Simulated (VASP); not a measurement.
# Geometry relaxation of InGaN2 (part 7 of 7)

Continued. System: InGaN2 (interface cell, 16 atoms in the cell). Method: Kohn-Sham DFT of a periodic cell, LDA, VASP PAW LDA potentials, recommended, no spin polarisation (VASP 6.6.1); cutoff 220 eV, 3×2×1 k-mesh, Gaussian smearing of 0.05 eV. 

Geometry of the input (Å; fractional positions):
```
3.3705  0.0000  0.0000
0.0000  5.4602  0.0000
0.0000  0.0000  11.7178
Ga 0.0000  0.0000  0.1476
Ga 0.5000  0.0000  0.3689
Ga 0.5000  0.5000  0.0738
Ga 0.0000  0.5000  0.2951
N  0.0000  0.6220  0.1476
N  0.5000  0.6220  0.3689
N  0.5000  0.1220  0.0738
N  0.0000  0.1220  0.2951
N  0.0000  0.6220  0.6285
N  0.5000  0.6220  0.9071
N  0.5000  0.1220  0.5356
N  0.0000  0.1220  0.8142
In 0.0000  0.0000  0.6285
In 0.5000  0.0000  0.9071
In 0.5000  0.5000  0.5356
In 0.0000  0.5000  0.8142
```

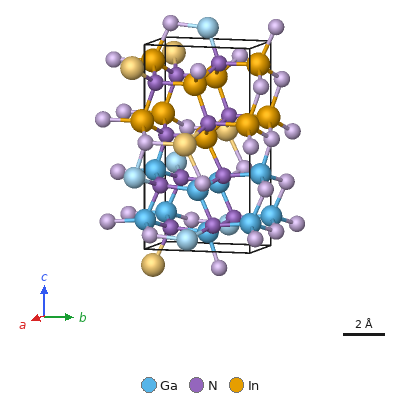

**Figure 1.** The geometry at step 29, counting from 0 (ball-and-stick view of the cell of the calculation, seen slightly off an axis; neighbours outside the cell are drawn fainter).

**Trajectory as extended XYZ, continued**
```
16
Lattice="3.3705 0.0000 0.0000 0.0000 5.4602 0.0000 0.0000 0.0000 10.1729" Properties=species:S:1:pos:R:3:forces:R:3 step=24 energy=-107.82526
Ga    0.0000    0.0288    1.4719    0.0000   0.0575  -0.0101
Ga    1.6852    0.0179    3.7507    0.0000  -0.0168  -0.0290
Ga    1.6852    2.7479    0.7530    0.0000  -0.0168   0.0290
Ga    0.0000    2.7588    3.0318    0.0000   0.0575   0.0101
N     0.0000    3.5513    1.3049    0.0000  -0.0141  -0.0177
N     1.6852    3.5473    3.5835    0.0000   0.0174   0.0372
N     1.6852    0.8172    0.9202    0.0000   0.0174  -0.0372
N     0.0000    0.8212    3.1988    0.0000  -0.0141   0.0177
N     0.0000    3.3112    6.3800    0.0000   0.0035   0.0307
N     1.6852    3.3309    9.1724    0.0000  -0.0130  -0.0230
N     1.6852    0.6009    5.5042    0.0000  -0.0130   0.0230
N     0.0000    0.5811    8.2966    0.0000   0.0035  -0.0307
In    0.0000    5.3469    6.3717    0.0000   0.0479   0.0477
In    1.6852    5.3710    9.1996    0.0000  -0.0824  -0.0475
In    1.6852    2.6409    5.4770    0.0000  -0.0824   0.0475
In    0.0000    2.6168    8.3049    0.0000   0.0479  -0.0477
16
Lattice="3.3705 0.0000 0.0000 0.0000 5.4602 0.0000 0.0000 0.0000 10.1578" Properties=species:S:1:pos:R:3:forces:R:3 step=27 energy=-107.82705
Ga    0.0000    0.0360    1.4680    0.0000  -0.0122  -0.0175
Ga    1.6852    0.0186    3.7440    0.0000  -0.0151  -0.0005
Ga    1.6852    2.7487    0.7531    0.0000  -0.0151   0.0005
Ga    0.0000    2.7661    3.0290    0.0000  -0.0122   0.0175
N     0.0000    3.5513    1.2996    0.0000   0.0662   0.0126
N     1.6852    3.5506    3.5816    0.0000  -0.0134   0.0255
N     1.6852    0.8206    0.9154    0.0000  -0.0134  -0.0255
N     0.0000    0.8212    3.1974    0.0000   0.0662  -0.0126
N     0.0000    3.3121    6.3690    0.0000  -0.0173  -0.0105
N     1.6852    3.3271    9.1560    0.0000  -0.0202  -0.0157
N     1.6852    0.5970    5.4988    0.0000  -0.0202   0.0157
N     0.0000    0.5820    8.2859    0.0000  -0.0173   0.0105
In    0.0000    5.3453    6.3652    0.0000   0.0321  -0.0088
In    1.6852    5.3641    9.1832    0.0000  -0.0202  -0.0287
In    1.6852    2.6340    5.4717    0.0000  -0.0202   0.0287
In    0.0000    2.6153    8.2896    0.0000   0.0321   0.0088
16
Lattice="3.3705 0.0000 0.0000 0.0000 5.4602 0.0000 0.0000 0.0000 10.1623" Properties=species:S:1:pos:R:3:forces:R:3 step=29 energy=-107.82756
Ga    0.0000    0.0378    1.4674    0.0000   0.0037   0.0093
Ga    1.6852    0.0183    3.7452    0.0000   0.0095   0.0261
Ga    1.6852    2.7484    0.7538    0.0000   0.0095  -0.0261
Ga    0.0000    2.7679    3.0316    0.0000   0.0037  -0.0093
N     0.0000    3.5539    1.2996    0.0000   0.0373   0.0348
N     1.6852    3.5512    3.5852    0.0000  -0.0309   0.0288
N     1.6852    0.8211    0.9138    0.0000  -0.0309  -0.0288
N     0.0000    0.8238    3.1994    0.0000   0.0373  -0.0348
N     0.0000    3.3117    6.3709    0.0000  -0.0033   0.0050
N     1.6852    3.3252    9.1586    0.0000  -0.0265   0.0356
N     1.6852    0.5951    5.5027    0.0000  -0.0265  -0.0356
N     0.0000    0.5816    8.2904    0.0000  -0.0033  -0.0050
In    0.0000    5.3461    6.3686    0.0000  -0.0053   0.0067
In    1.6852    5.3611    9.1853    0.0000   0.0155   0.0024
In    1.6852    2.6311    5.4760    0.0000   0.0155  -0.0024
In    0.0000    2.6160    8.2927    0.0000  -0.0053  -0.0067
16
Lattice="3.3705 0.0000 0.0000 0.0000 5.4602 0.0000 0.0000 0.0000 10.1625" Properties=species:S:1:pos:R:3:forces:R:3 step=32 energy=-107.82809
Ga    0.0000    0.0399    1.4673    0.0000   0.0110   0.0003
Ga    1.6852    0.0186    3.7455    0.0000   0.0049  -0.0125
Ga    1.6852    2.7487    0.7536    0.0000   0.0049   0.0125
Ga    0.0000    2.7700    3.0318    0.0000   0.0110  -0.0003
N     0.0000    3.5582    1.3016    0.0000  -0.0014   0.0058
N     1.6852    3.5496    3.5889    0.0000   0.0025   0.0009
N     1.6852    0.8195    0.9102    0.0000   0.0025  -0.0009
N     0.0000    0.8281    3.1975    0.0000  -0.0014  -0.0058
N     0.0000    3.3115    6.3710    0.0000  -0.0096   0.0132
N     1.6852    3.3223    9.1596    0.0000   0.0022   0.0115
N     1.6852    0.5922    5.5020    0.0000   0.0022  -0.0115
N     0.0000    0.5815    8.2907    0.0000  -0.0096  -0.0132
In    0.0000    5.3456    6.3695    0.0000  -0.0062  -0.0027
In    1.6852    5.3595    9.1842    0.0000  -0.0034  -0.0022
In    1.6852    2.6294    5.4774    0.0000  -0.0034   0.0022
In    0.0000    2.6155    8.2921    0.0000  -0.0062   0.0027
```

**Key numbers**

| quantity | value |
| --- | --- |
| outcome | converged |
| electrons treated | 144 |
| free energy | −107.8281 eV |
| gap on the k-point mesh | 0.21 eV |
| final volume | 187.02 Å³ |
| largest force (length of the vector) at the end | 0.016 eV/Å |
| hardware | 8 threads of AMD EPYC (Zen 3), 1656 GiB of memory available, shared host |
| wall time | 2.7 min (CPU time 21 min) |
| peak memory | 0.13 GiB |

**Remarks**

The mesh needn't hold the band edges, so the true gap of this method can differ. The k-point mesh may be coarse for a cell of this size, so the results may not be converged. The volume changed by more than 5 % on the plane waves of the start, so the result carries a basis error; a second relaxation from the end is advised.

Checking the settings:

There is a fault in the input of the VASP run above. ENCUT = 220 eV lies below the default cutoff (ENMAX) of the N potential. An incomplete basis shows most in the stress, where it acts as a false pressure (Pulay stress), and so also in a relaxed cell. The usual choice for stresses is about 1.3 times the largest ENMAX.

The run was repeated with this line in the INCAR, all else as before:

```
ENCUT = 520
```

|  | first run | second run |
| --- | --- | --- |
| relaxed volume per atom (Å³) | 11.69 | 13.24 |
| relaxed length of the third cell vector (Å) | 10.163 | 11.514 |
| gap on the k mesh (eV) | 0.21 | 0.44 |

With the change the relaxed volume per atom grows by 1.55 Å³ (13 %) and the gap rises by 0.23 eV. As far as this setting goes, the second run's values are the better ones. The other settings and the input cell are as before, and weren't tested. The table's cell vectors are those of the input file, which needn't be the axes named or drawn above. Both runs hold part of the cell fixed (LATTICE_CONSTRAINTS).

Both runs used VASP 6.6.1, the later one in a build with local bug fixes that don't change this comparison. The second took 16 min on one core of an Intel Xeon 6975P-C, on a shared host.

Launch command:

```sh
cat potpaw_LDA.64/Ga_d/POTCAR potpaw_LDA.64/N/POTCAR potpaw_LDA.64/In_d/POTCAR > POTCAR
mpirun -np 8 vasp_std > vasp.out
```
